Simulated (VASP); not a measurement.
**Run report: Al5C, geometry relaxation (part 1 of 3)**

- system: Al5C (F-43m, 6 atoms in the cell)
- method: Kohn-Sham DFT of a periodic cell, PBE, VASP PAW PBE potentials, recommended, no spin polarisation (VASP 6.6.1)

The structure was made by swapping elements on the sites of another compound; it need not be a known phase. It belongs to a series of runs on one base structure; here: species swapped into the HoCu5 type (F-43m, No. 216).

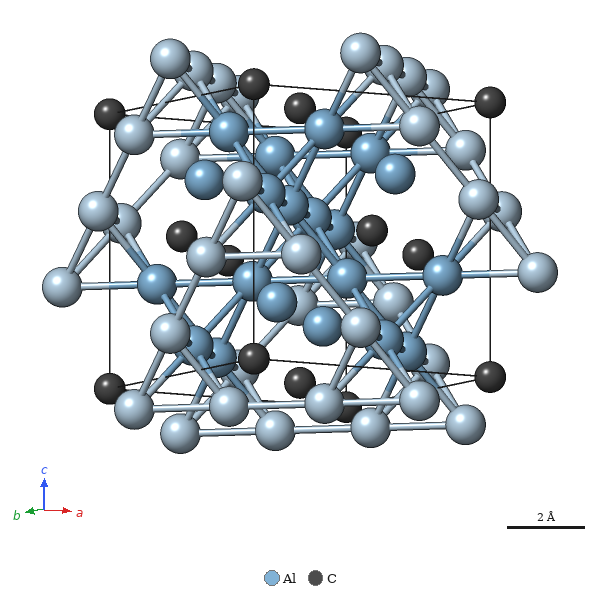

*The structure as given in the input (ball-and-stick view of the cell 4 times as large as that of the calculation, set on its symmetry axes, seen at an oblique angle; neighbours outside the cell are drawn fainter).*

## Summary

- outcome: converged
- space group (tolerance 0.01 Å): F-43m (216)
- electrons treated: 19
- free energy: −21.5714 eV
- Fermi energy: 6.809 eV
- gap on the k-point mesh: none (metallic)
- pressure: 0.00 GPa
- final volume: 98.01 Å³
- largest force (length of the vector) at the end: under 0.001 eV/Å
- final cell: a = 5.175 Å, b = 5.175 Å, c = 5.175 Å, α = 60.00°, β = 60.00°, γ = 60.00°
- hardware: 1 thread of AMD EPYC 7571, 176 GiB of memory available, shared host
- wall time: 8.8 min
- peak memory: 0.26 GiB

## INCAR
```
ALGO = Normal
EDIFF = 1E-6
EDIFFG = -0.01
ENCUT = 600
GGA = PE
IBRION = 2
ISIF = 3
ISMEAR = 0
LASPH = True
LCHARG = False
LREAL = False
LWAVE = False
NELM = 100
NSW = 100
PREC = Accurate
SIGMA = 0.1
```

## KPOINTS
```
k-points
0
Gamma
  10 10 10
```

## POSCAR
```
Al5C
1.0
    0.0000000000      3.6368341936      3.6368341936
    3.6368341936      0.0000000000      3.6368341936
    3.6368341936      3.6368341936      0.0000000000
Al C
5 1
Direct
    0.7500000000      0.7500000000      0.7500000000
    0.3753674535      0.3753674535      0.8738976395
    0.3753674535      0.8738976395      0.3753674535
    0.8738976395      0.3753674535      0.3753674535
    0.3753674535      0.3753674535      0.3753674535
    0.0000000000      0.0000000000      0.0000000000
```

Launch command:
```bash
mpirun -np 1 vasp_std > vasp.out
```

## OSZICAR
```
N       E                     dE             d eps       ncg     rms          rms(c)
DAV:   1     0.323831555781E+02    0.32383E+02   -0.76383E+03  1222   0.131E+03
DAV:   2    -0.184608029607E+02   -0.50844E+02   -0.48528E+02  1561   0.146E+02
DAV:   3    -0.218433382087E+02   -0.33825E+01   -0.32342E+01  1803   0.315E+01
DAV:   4    -0.219404407823E+02   -0.97103E-01   -0.89340E-01  1422   0.570E+00
DAV:   5    -0.219429056978E+02   -0.24649E-02   -0.24616E-02  1795   0.857E-01    0.362E+00
DAV:   6    -0.216574781197E+02    0.28543E+00   -0.69474E-01  1572   0.381E+00    0.210E+00
DAV:   7    -0.216002695467E+02    0.57209E-01   -0.38850E-01  1932   0.303E+00    0.127E+00
DAV:   8    -0.215662426795E+02    0.34027E-01   -0.12743E-01  1888   0.189E+00    0.352E-01
DAV:   9    -0.215633359277E+02    0.29068E-02   -0.14155E-02  1413   0.802E-01    0.147E-01
DAV:  10    -0.215630710249E+02    0.26490E-03   -0.12931E-03  1852   0.198E-01    0.535E-02
DAV:  11    -0.215630515532E+02    0.19472E-04   -0.15908E-04  1504   0.853E-02    0.209E-02
DAV:  12    -0.215630538441E+02   -0.22909E-05   -0.15466E-05  1686   0.259E-02    0.527E-03
DAV:  13    -0.215630539730E+02   -0.12898E-06   -0.94189E-07   846   0.659E-03
   1 F= -.21563054E+02 E0= -.21553610E+02  d E =-.215631E+02
       N       E                     dE             d eps       ncg     rms          rms(c)
DAV:   1    -0.215764035184E+02   -0.13350E-01   -0.22791E-01  1328   0.328E+00    0.488E-01
DAV:   2    -0.215745584735E+02    0.18450E-02   -0.56485E-02  1832   0.121E+00    0.291E-01
DAV:   3    -0.215715687522E+02    0.29897E-02   -0.17157E-02  1995   0.660E-01    0.114E-01
DAV:   4    -0.215711867277E+02    0.38202E-03   -0.12792E-03  1327   0.258E-01    0.375E-02
DAV:   5    -0.215711450570E+02    0.41671E-04   -0.14345E-04  1722   0.693E-02    0.150E-02
DAV:   6    -0.215711412573E+02    0.37997E-05   -0.11423E-05  1597   0.213E-02    0.102E-02
DAV:   7    -0.215711403286E+02    0.92868E-06   -0.15908E-06   779   0.858E-03
   2 F= -.21571140E+02 E0= -.21561506E+02  d E =-.808636E-02
       N       E                     dE             d eps       ncg     rms          rms(c)
DAV:   1    -0.215713182087E+02   -0.17695E-03   -0.27246E-03  1338   0.359E-01    0.533E-02
DAV:   2    -0.215712961135E+02    0.22095E-04   -0.64523E-04  1837   0.130E-01    0.314E-02
DAV:   3    -0.215712622728E+02    0.33841E-04   -0.19941E-04  2008   0.711E-02    0.129E-02
DAV:   4    -0.215712585258E+02    0.37470E-05   -0.15129E-05  1340   0.280E-02    0.385E-03
DAV:   5    -0.215712585718E+02   -0.46018E-07   -0.13246E-06   686   0.743E-03
   3 F= -.21571259E+02 E0= -.21561642E+02  d E =-.820460E-02
       N       E                     dE             d eps       ncg     rms          rms(c)
DAV:   1    -0.215714071362E+02   -0.14861E-03   -0.40234E-03  1373   0.411E-01    0.386E-02
DAV:   2    -0.215713813554E+02    0.25781E-04   -0.45952E-04  1763   0.129E-01    0.233E-02
DAV:   3    -0.215713626707E+02    0.18685E-04   -0.12193E-04  1882   0.568E-02    0.102E-02
DAV:   4    -0.215713599711E+02    0.26996E-05   -0.17525E-05  1415   0.256E-02    0.411E-03
DAV:   5    -0.215713595389E+02    0.43229E-06   -0.16013E-06   686   0.873E-03
   4 F= -.21571360E+02 E0= -.21561793E+02  d E =-.100967E-03
       N       E                     dE             d eps       ncg     rms          rms(c)
DAV:   1    -0.215713740137E+02   -0.14043E-04   -0.23769E-04  1378   0.100E-01    0.970E-03
DAV:   2    -0.215713728813E+02    0.11324E-05   -0.29015E-05  1779   0.318E-02    0.599E-03
DAV:   3    -0.215713715863E+02    0.12950E-05   -0.76128E-06  1593   0.143E-02    0.240E-03
DAV:   4    -0.215713715603E+02    0.25967E-07   -0.10545E-06   636   0.680E-03
   5 F= -.21571372E+02 E0= -.21561792E+02  d E =-.112989E-03
```

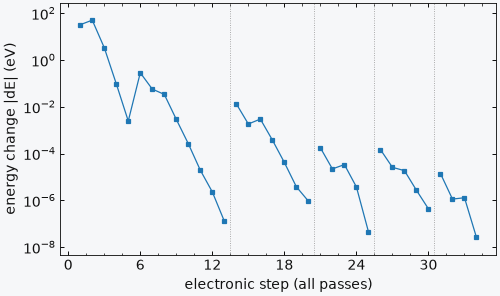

*Convergence of the self-consistent field: energy change |dE| against the electronic step. Each stretch between dotted lines is the SCF of one geometry step of a relaxation.*

The 5 ionic steps take 4 to 13 electronic steps each. The density is held fixed in the first few steps, and dE rises again when its update begins.

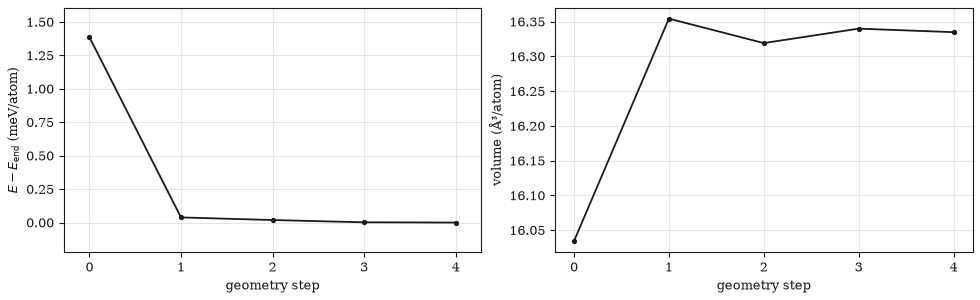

*Progress of the relaxation, step by step (steps are counted from 0).*

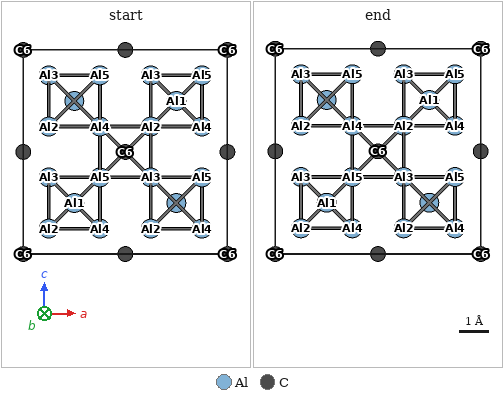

*Before (left) and after (right) the relaxation, at one scale (ball-and-stick view of the cell 4 times as large as that of the calculation, set on its symmetry axes, along the b axis).*

No atom moves by more than 0.005 Å relative to the cell. The volume changes by +1.9 %, with a = b = c 7.274 → 7.319 Å (+0.6 %). Among the contacts that change: Al2–Al3 2.564 → 2.586 Å. The space group stays F-43m (No. 216). The energy falls by 1.4 meV per atom in 4 geometry steps. (Atoms are counted from 1 in the order of the input.)

## Parts of OUTCAR
```
EDIFF = 1E-6
   EDIFFG = -0.01
   ENCUT = 600
   GGA = PE
   IBRION = 2
   ISIF = 3
   ISMEAR = 0
   LASPH = True
   LREAL = False
   NELM = 100
   NSW = 100
   PREC = Accurate

 ion  position               nearest neighbor table
   1  0.750  0.750  0.750-   2 3.01   3 3.01   2 3.01   4 3.01   3 3.01   4 3.01   5 3.01   5 3.01
                             5 3.01   2 3.01   3 3.01   4 3.01
   2  0.375  0.375  0.874-   3 2.56   4 2.56   5 2.56   5 2.58   3 2.58   4 2.58   1 3.01   1 3.01
                             1 3.01
   3  0.375  0.874  0.375-   2 2.56   4 2.56   5 2.56   2 2.58   5 2.58   4 2.58   1 3.01   1 3.01
                             1 3.01
   4  0.874  0.375  0.375-   2 2.56   3 2.56   5 2.56   5 2.58   2 2.58   3 2.58   1 3.01   1 3.01
                             1 3.01
   5  0.375  0.375  0.375-   2 2.56   3 2.56   4 2.56   2 2.58   3 2.58   4 2.58   1 3.01   1 3.01
                             1 3.01
   6  0.000  0.000  0.000-

  LATTYP: Found a face centered cubic cell.
 ALAT       =     7.2736683872

  Lattice vectors:

 A1 = (   0.0000000000,   3.6368341936,   3.6368341936)
 A2 = (   3.6368341936,   0.0000000000,   3.6368341936)
 A3 = (   3.6368341936,   3.6368341936,   0.0000000000)

Analysis of symmetry for initial positions (statically):
=====================================================================
 Subroutine PRICEL returns:
 Original cell was already a primitive cell.

 Routine SETGRP: Setting up the symmetry group for a
 face centered cubic supercell.

 Subroutine GETGRP returns: Found 24 space group operations
 (whereof 24 operations were pure point group operations)
 out of a pool of 48 trial point group operations.

The static configuration has the point symmetry T_d .

Analysis of symmetry for dynamics (positions and initial velocities):
=====================================================================
 Subroutine PRICEL returns:
 Original cell was already a primitive cell.

 Routine SETGRP: Setting up the symmetry group for a
 face centered cubic supercell.

 Subroutine GETGRP returns: Found 24 space group operations
 (whereof 24 operations were pure point group operations)
 out of a pool of 48 trial point group operations.

The dynamic configuration has the point symmetry T_d .

 Subroutine INISYM returns: Found 24 space group operations
 (whereof 24 operations are pure point group operations),
 and found     1 'primitive' translations

----------------------------------------------------------------------------------------

                                     Primitive cell

  volume of cell :      96.2056

  direct lattice vectors                    reciprocal lattice vectors
     0.000000000  3.636834194  3.636834194    -0.137482209  0.137482209  0.137482209
     3.636834194  0.000000000  3.636834194     0.137482209 -0.137482209  0.137482209
     3.636834194  3.636834194  0.000000000     0.137482209  0.137482209 -0.137482209

  length of vectors
     5.143260241  5.143260241  5.143260241     0.238126172  0.238126172  0.238126172

  position of ions in fractional coordinates (direct lattice)
     0.750000000  0.750000000  0.750000000
     0.375367453  0.375367453  0.873897640
     0.375367453  0.873897640  0.375367453
     0.873897640  0.375367453  0.375367453
     0.375367453  0.375367453  0.375367453
     0.000000000  0.000000000  0.000000000

  ion indices of the primitive-cell ions
   primitive index   ion index
                 1           1
                 2           2
                 3           3
                 4           4
                 5           5
                 6           6

----------------------------------------------------------------------------------------

 KPOINTS: k-points

Automatic generation of k-mesh.
 Grid dimensions read from file:
 generate k-points for:   10   10   10

 Generating k-lattice:

  Cartesian coordinates                     Fractional coordinates (reciprocal lattice)
    -0.013748221  0.013748221  0.013748221     0.100000000  0.000000000  0.000000000
     0.013748221 -0.013748221  0.013748221     0.000000000  0.100000000  0.000000000
     0.013748221  0.013748221 -0.013748221     0.000000000  0.000000000  0.100000000

  Length of vectors
     0.023812617  0.023812617  0.023812617

  Shift w.r.t. Gamma in fractional coordinates (k-lattice)
     0.000000000  0.000000000  0.000000000

 Subroutine IBZKPT returns following result:
 ===========================================

 Found     47 irreducible k-points:

 Following reciprocal coordinates:
            Coordinates               Weight
  0.000000  0.000000  0.000000      1.000000
  0.100000  0.000000  0.000000      8.000000
  0.200000  0.000000  0.000000      8.000000
  0.300000  0.000000  0.000000      8.000000
  0.400000  0.000000  0.000000      8.000000
  0.500000  0.000000  0.000000      4.000000
  0.100000  0.100000  0.000000      6.000000
  0.200000  0.100000  0.000000     24.000000
  0.300000  0.100000  0.000000     24.000000
  0.400000  0.100000  0.000000     24.000000
  0.500000  0.100000  0.000000     24.000000
 -0.400000  0.100000  0.000000     24.000000
 -0.300000  0.100000  0.000000     24.000000
 -0.200000  0.100000  0.000000     24.000000
 -0.100000  0.100000  0.000000     12.000000
  0.200000  0.200000  0.000000      6.000000
  0.300000  0.200000  0.000000     24.000000
  0.400000  0.200000  0.000000     24.000000
  0.500000  0.200000  0.000000     24.000000
 -0.400000  0.200000  0.000000     24.000000
 -0.300000  0.200000  0.000000     24.000000
 -0.200000  0.200000  0.000000     12.000000
  0.300000  0.300000  0.000000      6.000000
  0.400000  0.300000  0.000000     24.000000
 [... further k-points ...]
   k-points           NKPTS =     47   k-points in BZ     NKDIM =     47   number of bands    NBANDS=     13
   number of dos      NEDOS =    301   number of ions     NIONS =      6
   total plane-waves  NPLWV =  74088
   dimension x,y,z NGX =    42 NGY =   42 NGZ =   42
   dimension x,y,z NGXF=    84 NGYF=   84 NGZF=   84
   ions per type =               5   1
   NGX,Y,Z   is equivalent  to a cutoff of  13.58, 13.58, 13.58 a.u.
   NGXF,Y,Z  is equivalent  to a cutoff of  27.15, 27.15, 27.15 a.u.
 SYSTEM =  unknown system
   PREC   = accura    normal or accurate (medium, high low for compatibility)
   ISTART =      0    job   : 0-new  1-cont  2-samecut
   ICHARG =      2    charge: 1-file 2-atom 10-const
   ISPIN  =      1    spin polarized calculation?
   LNONCOLLINEAR =      F non collinear calculations
   LSORBIT =      F    spin-orbit coupling
   LASPH  =      T    aspherical Exc in radial PAW
   ENCUT  =  600.0 eV  44.10 Ry    6.64 a.u.  10.27 10.27 10.27*2*pi/ulx,y,z
   NELM   =    100;   NELMIN=  2; NELMDL= -5     # of ELM steps
   EDIFF  = 0.1E-05   stopping-criterion for ELM
   LREAL  =      F    real-space projection
   EDIFFG = -.1E-01   stopping-criterion for IOM
   NSW    =    100    number of steps for IOM
   IBRION =      2    ionic relax: 0-MD 1-quasi-New 2-CG
   NFREE  =      1    steps in history (QN), initial steepest desc. (CG)
   ISIF   =      3    stress and relaxation
   ISYM   =      2    0-nonsym 1-usesym 2-fastsym
   POTIM  = 0.5000    time-step for ionic-motion
   TEBEG  =    0.0;   TEEND  =   0.0 temperature during run
   PSTRESS=    0.0 pullay stress
   NELECT =      19.0000    total number of electrons
   NUPDOWN=      -1.0000    fix difference up-down
   EMIN   =  10.00;   EMAX   =-10.00  energy-range for DOS
   EFERMI =   0.00;   METHOD = LEGACY
   ISMEAR =     0;   SIGMA  =   0.10  broadening in eV -4-tet -1-fermi 0-gaus
   EFERMI_NEDOS =   21; number of points for ismear=-14 and -15
   IALGO  =     38    algorithm
   IMIX   =      4    mixing-type and parameters
     AMIX     =   0.40;   BMIX     =  1.00
     AMIX_MAG =   1.60;   BMIX_MAG =  1.00
  volume/ion in A,a.u.               =      16.03       108.20
  Fermi-wavevector in a.u.,A,eV,Ry     =   0.953365  1.801599 12.366401  0.908905
  Thomas-Fermi vector in A             =   2.082013
   LORBIT       =      0    0 simple, 1 ext, 2 COOP (PROOUT), +10 PAW based schemes
   GGA     = PE    functional components
   LHFCALC =     F    Hartree Fock is set to
   AEXX    =    0.0000 exact exchange contribution
   IVDW    =     0    specifies the selected vdW correction
   LEPSILON=     F    determine dielectric tensor
   LRPA    =     F    only Hartree local field effects (RPA)
 conjugate gradient relaxation of ions
 non-spin polarized calculation
 Gauss-broadening in eV      SIGMA  =   0.10
  energy-cutoff  :      600.00
  volume of cell :       96.21
 maximum number of plane-waves:      3250
 NGX is ok and might be reduce to    42
   NGX = 21   NGY = 21   NGZ = 21

--------------------------------------- Ionic step        1  -------------------------------------------

 number of electron      19.0000000 magnetization

 Free energy of the ion-electron system (eV)
  ---------------------------------------------------
  Ewald energy   TEWEN  =      -496.84977590
  -Hartree energ DENC   =       -27.73011569
  -exchange      EXHF   =         0.00000000
  -V(xc)+E(xc)   XCENC  =      -118.95811801
  PAW double counting   =       879.67712893     -720.58220019
  entropy T*S    EENTRO =        -0.01888807
  eigenvalues    EBANDS =        45.10558791
  Solvation  Ediel_sol  =         0.00000000
  ext. energy  EPLUGINS =         0.00000000
  ---------------------------------------------------
  free energy    TOTEN  =       -21.56305397 eV

  energy without entropy =      -21.54416590  energy(sigma->0) =      -21.55360994

------------------------ aborting loop because EDIFF is reached ----------------------------------------

  FORCE on cell =-STRESS in cart. coord.  units (eV):
  Direction    XX          YY          ZZ          XY          YZ          ZX
  --------------------------------------------------------------------------------------
  Ewald    -165.61673  -165.61673  -165.61673     0.00000     0.00000     0.00000
  Hartree     9.24520     9.24520     9.24520     0.00000     0.00000     0.00000
  E(xc)     -56.07764   -56.07764   -56.07764    -0.00000    -0.00000    -0.00000
  Local     -13.01893   -13.01893   -13.01893    -0.00000    -0.00000    -0.00000
  n-local   102.58090   101.92256   103.09429    -0.43900     0.74628    -0.52428
  augment    -5.40275    -5.40275    -5.40275     0.00000     0.00000     0.00000
  Kinetic   127.17411   134.60333   116.85313     7.99958   -12.05493    10.69081
  Fock        0.00000     0.00000     0.00000     0.00000     0.00000     0.00000
  -------------------------------------------------------------------------------------
  Total        0.8222013      0.8222013      0.8222013      0.0000000      0.0000000     -0.0000000
  in kB       13.6926735     13.6926735     13.6926735      0.0000000      0.0000000     -0.0000000
  external PRESSURE =      13.6926735 kB  Pullay stress =       0.0000000 kB

 VOLUME and BASIS-vectors are now :
 -----------------------------------------------------------------------------
  energy-cutoff  :      600.00
  volume of cell :       96.21
      direct lattice vectors                 reciprocal lattice vectors
     0.000000000  3.636834194  3.636834194    -0.137482209  0.137482209  0.137482209
     3.636834194  0.000000000  3.636834194     0.137482209 -0.137482209  0.137482209
     3.636834194  3.636834194  0.000000000     0.137482209  0.137482209 -0.137482209

 POSITION                                       TOTAL-FORCE (eV/Angst)
```

(Continued in part 2 of 3.)

A closer look at the VASP input:

There is a warning in the output of the VASP run above:

```
Your highest band is occupied at some k-points! Unless you are
performing a calculation for an insulator or semiconductor, without
unoccupied bands, you have included TOO FEW BANDS!! Please increase
the parameter NBANDS in file INCAR to ensure that the highest band
is unoccupied at all k-points. It is always recommended to include
a few unoccupied bands to accelerate the convergence of
molecular-dynamics runs (even for insulators or semiconductors),
since the presence of unoccupied bands improves wavefunction
prediction and helps to suppress 'band-crossings'.
```

With 13 bands the highest one wasn't always empty. A run without an empty band can't tell whether further states should be occupied, and if they should, its results are off.

So the calculation was run again with this line in the INCAR, and nothing else changed:

```
NBANDS = 19
```

The warning no longer appears.

|  | first run | second run |
| --- | --- | --- |
| energy per atom, σ → 0 (eV) | -3.5936 | -3.5936 |
| relaxed volume per atom (Å³) | 16.33 | 16.34 |
| relaxed length of the first cell vector (Å) | 5.175 | 5.175 |

Here the values hardly move, which could only be known by checking.

Both runs used VASP 6.6.1, the later one in a build with local bug fixes. The second took 203 s on one core of an Intel Xeon Platinum 8259CL, on a shared host.
